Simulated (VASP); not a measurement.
**Run report: CaTiO3, geometry relaxation (part 7 of 7)**

CaTiO3 (slab, 10 atoms in the cell); Kohn-Sham DFT of a periodic cell, PBEsol, VASP PAW PBE potentials, recommended, no spin polarisation (VASP 6.6.1); cutoff 230 eV, 7×7×1 k-mesh, Gaussian smearing of 0.03 eV. 

Geometry of the input (Å; fractional positions):
```
3.5529  0.0000  0.0000
0.0000  3.5529  0.0000
0.0000  0.0000  19.3293
Ca 0.0000  0.0000  0.3621
Ca 0.0000  0.0000  0.5460
O  0.5000  0.5000  0.3621
O  0.0000  0.5000  0.4540
O  0.5000  0.0000  0.4540
O  0.5000  0.5000  0.5460
O  0.0000  0.5000  0.6379
O  0.5000  0.0000  0.6379
Ti 0.5000  0.5000  0.4540
Ti 0.5000  0.5000  0.6379
```

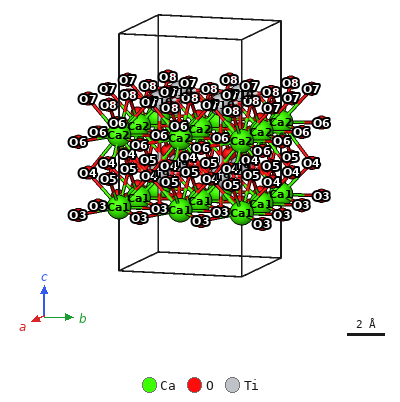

Fig. 1: The geometry at step 20, counting from 0 (ball-and-stick view of the 2 × 2 repeat of the cell, with the vacuum cut short, seen slightly off an axis; bonded neighbours outside the cell are drawn too; atoms are numbered from 1 in the order of the input).

### Trajectory as extended XYZ, continued
```
10
Lattice="3.5529 0.0000 0.0000 0.0000 3.5529 0.0000 0.0000 0.0000 19.3293" Properties=species:S:1:pos:R:3:forces:R:3 step=15 energy=-82.12536
Ca    0.0000    3.5529    6.7789    0.0000   0.0000   0.0043
Ca    0.0000    0.0000   10.8081    0.0000   0.0000  -0.0065
O     1.7764    1.7764    6.5189    0.0000   0.0000   0.0030
O     0.0000    1.7764    8.6186    0.0000   0.0000   0.0059
O     1.7764    0.0000    8.6186    0.0000   0.0000   0.0059
O     1.7764    1.7764   10.6061    0.0000   0.0000   0.0001
O     0.0000    1.7764   12.7552    0.0000   0.0000   0.0042
O     1.7764    0.0000   12.7552    0.0000   0.0000   0.0042
Ti    1.7764    1.7764    8.4698    0.0000   0.0000   0.0176
Ti    1.7764    1.7764   12.4937    0.0000   0.0000  -0.0389
10
Lattice="3.5529 0.0000 0.0000 0.0000 3.5529 0.0000 0.0000 0.0000 19.3293" Properties=species:S:1:pos:R:3:forces:R:3 step=16 energy=-82.12537
Ca    0.0000    0.0000    6.7790    0.0000   0.0000   0.0013
Ca    0.0000    0.0000   10.8085    0.0000   0.0000  -0.0039
O     1.7764    1.7764    6.5185    0.0000   0.0000   0.0067
O     0.0000    1.7764    8.6187    0.0000   0.0000   0.0042
O     1.7764    0.0000    8.6187    0.0000   0.0000   0.0042
O     1.7764    1.7764   10.6063    0.0000   0.0000  -0.0112
O     0.0000    1.7764   12.7553    0.0000   0.0000   0.0021
O     1.7764    0.0000   12.7553    0.0000   0.0000   0.0021
Ti    1.7764    1.7764    8.4695    0.0000   0.0000   0.0185
Ti    1.7764    1.7764   12.4933    0.0000   0.0000  -0.0242
10
Lattice="3.5529 0.0000 0.0000 0.0000 3.5529 0.0000 0.0000 0.0000 19.3293" Properties=species:S:1:pos:R:3:forces:R:3 step=17 energy=-82.12541
Ca    0.0000    0.0000    6.7790    0.0000   0.0000   0.0033
Ca    0.0000    0.0000   10.8080    0.0000   0.0000  -0.0062
O     1.7764    1.7764    6.5191    0.0000   0.0000   0.0082
O     0.0000    1.7764    8.6187    0.0000   0.0000   0.0062
O     1.7764    0.0000    8.6187    0.0000   0.0000   0.0062
O     1.7764    1.7764   10.6057    0.0000   0.0000  -0.0058
O     0.0000    1.7764   12.7553    0.0000   0.0000  -0.0016
O     1.7764    0.0000   12.7553    0.0000   0.0000  -0.0016
Ti    1.7764    1.7764    8.4704    0.0000   0.0000   0.0063
Ti    1.7764    1.7764   12.4927    0.0000   0.0000  -0.0149
10
Lattice="3.5529 0.0000 0.0000 0.0000 3.5529 0.0000 0.0000 0.0000 19.3293" Properties=species:S:1:pos:R:3:forces:R:3 step=18 energy=-82.12542
Ca    0.0000    0.0000    6.7789    0.0000   0.0000   0.0064
Ca    0.0000    0.0000   10.8072    0.0000   0.0000  -0.0071
O     1.7764    1.7764    6.5199    0.0000   0.0000   0.0084
O     0.0000    1.7764    8.6188    0.0000   0.0000   0.0088
O     1.7764    0.0000    8.6188    0.0000   0.0000   0.0088
O     1.7764    1.7764   10.6049    0.0000   0.0000   0.0029
O     0.0000    1.7764   12.7554    0.0000   0.0000  -0.0076
O     1.7764    0.0000   12.7554    0.0000   0.0000  -0.0076
Ti    1.7764    1.7764    8.4718    0.0000   0.0000  -0.0120
Ti    1.7764    1.7764   12.4918    0.0000   0.0000  -0.0009
10
Lattice="3.5529 0.0000 0.0000 0.0000 3.5529 0.0000 0.0000 0.0000 19.3293" Properties=species:S:1:pos:R:3:forces:R:3 step=20 energy=-82.12544
Ca    0.0000    0.0000    6.7794    0.0000   0.0000   0.0124
Ca    0.0000    0.0000   10.8062    0.0000   0.0000  -0.0001
O     1.7764    1.7764    6.5211    0.0000   0.0000  -0.0161
O     0.0000    1.7764    8.6196    0.0000   0.0000   0.0050
O     1.7764    0.0000    8.6196    0.0000   0.0000   0.0050
O     1.7764    1.7764   10.6046    0.0000   0.0000  -0.0050
O     0.0000    1.7764   12.7548    0.0000   0.0000  -0.0097
O     1.7764    0.0000   12.7548    0.0000   0.0000  -0.0097
Ti    1.7764    1.7764    8.4720    0.0000   0.0000   0.0087
Ti    1.7764    1.7764   12.4910    0.0000   0.0000   0.0095
10
Lattice="3.5529 0.0000 0.0000 0.0000 3.5529 0.0000 0.0000 0.0000 19.3293" Properties=species:S:1:pos:R:3:forces:R:3 step=21 energy=-82.12546
Ca    3.5529    3.5529    6.7798    0.0000   0.0000   0.0099
Ca    3.5529    3.5529   10.8057    0.0000   0.0000   0.0008
O     1.7764    1.7764    6.5213    0.0000   0.0000  -0.0123
O     0.0000    1.7764    8.6199    0.0000   0.0000   0.0027
O     1.7764    3.5529    8.6199    0.0000   0.0000   0.0027
O     1.7764    1.7764   10.6043    0.0000   0.0000   0.0011
O     3.5529    1.7764   12.7544    0.0000   0.0000  -0.0079
O     1.7764    0.0000   12.7544    0.0000   0.0000  -0.0079
Ti    1.7764    1.7764    8.4723    0.0000   0.0000   0.0075
Ti    1.7764    1.7764   12.4909    0.0000   0.0000   0.0032
10
Lattice="3.5529 0.0000 0.0000 0.0000 3.5529 0.0000 0.0000 0.0000 19.3293" Properties=species:S:1:pos:R:3:forces:R:3 step=22 energy=-82.12547
Ca    0.0000    0.0000    6.7807    0.0000   0.0000   0.0057
Ca    0.0000    0.0000   10.8048    0.0000   0.0000   0.0019
O     1.7764    1.7764    6.5216    0.0000   0.0000  -0.0042
O     0.0000    1.7764    8.6208    0.0000   0.0000  -0.0014
O     1.7764    0.0000    8.6208    0.0000   0.0000  -0.0014
O     1.7764    1.7764   10.6038    0.0000   0.0000   0.0142
O     0.0000    1.7764   12.7535    0.0000   0.0000  -0.0044
O     1.7764    0.0000   12.7535    0.0000   0.0000  -0.0044
Ti    1.7764    1.7764    8.4728    0.0000   0.0000   0.0030
Ti    1.7764    1.7764   12.4907    0.0000   0.0000  -0.0090
10
Lattice="3.5529 0.0000 0.0000 0.0000 3.5529 0.0000 0.0000 0.0000 19.3293" Properties=species:S:1:pos:R:3:forces:R:3 step=23 energy=-82.12548
Ca    3.5529    3.5529    6.7811    0.0000   0.0000   0.0015
Ca    3.5529    3.5529   10.8046    0.0000   0.0000   0.0054
O     1.7764    1.7764    6.5215    0.0000   0.0000   0.0025
O     0.0000    1.7764    8.6209    0.0000   0.0000  -0.0007
O     1.7764    3.5529    8.6209    0.0000   0.0000  -0.0007
O     1.7764    1.7764   10.6041    0.0000   0.0000  -0.0041
O     3.5529    1.7764   12.7532    0.0000   0.0000  -0.0039
O     1.7764    0.0000   12.7532    0.0000   0.0000  -0.0039
Ti    1.7764    1.7764    8.4730    0.0000   0.0000   0.0005
Ti    1.7764    1.7764   12.4904    0.0000   0.0000   0.0034
```

### Results in brief

```csv
quantity,value
outcome,converged
electrons treated,80
free energy,−82.1255 eV
Fermi energy,0.827 eV
gap on the k-point mesh,0.13 eV
final volume,243.99 Å³
largest force (length of the vector) at the end,0.005 eV/Å
hardware,"4 threads of Intel Xeon (Granite Rapids), 64 GiB of memory available, shared host"
wall time,7.5 min (CPU time 26 min)
peak memory,0.2 GiB
```

A closer look at the VASP input:

A setting needs another look in the VASP run above. ENCUT = 230 eV lies below the default cutoff (ENMAX) of the O potential. An incomplete basis shows most in the stress, where it acts as a false pressure (Pulay stress), and so also in a relaxed cell. The usual choice for stresses is about 1.3 times the largest ENMAX.

The run was repeated with this line in the INCAR, all else as before:

```
ENCUT = 520
```

|  | first run | second run |
| --- | --- | --- |
| pressure (GPa) | -41.99 | 10.58 |
| gap on the k mesh (eV) | 0.13 | 0.44 |

With the change the pressure rises by 52.57 GPa and the gap rises by 0.31 eV. As far as this setting goes, the second run's values are the better ones. The other settings and the input cell are as before, and weren't tested.

Both runs used VASP 6.6.1, the later one in a build with local bug fixes that don't change this comparison. The second took 147 min on one core of an Intel Xeon Platinum 8375C, on a shared host.

Launch command:

```sh
cat potpaw_PBE.64/Ca_sv/POTCAR potpaw_PBE.64/O/POTCAR potpaw_PBE.64/Ti_sv/POTCAR > POTCAR
mpirun -np 4 vasp_std > vasp.out
```
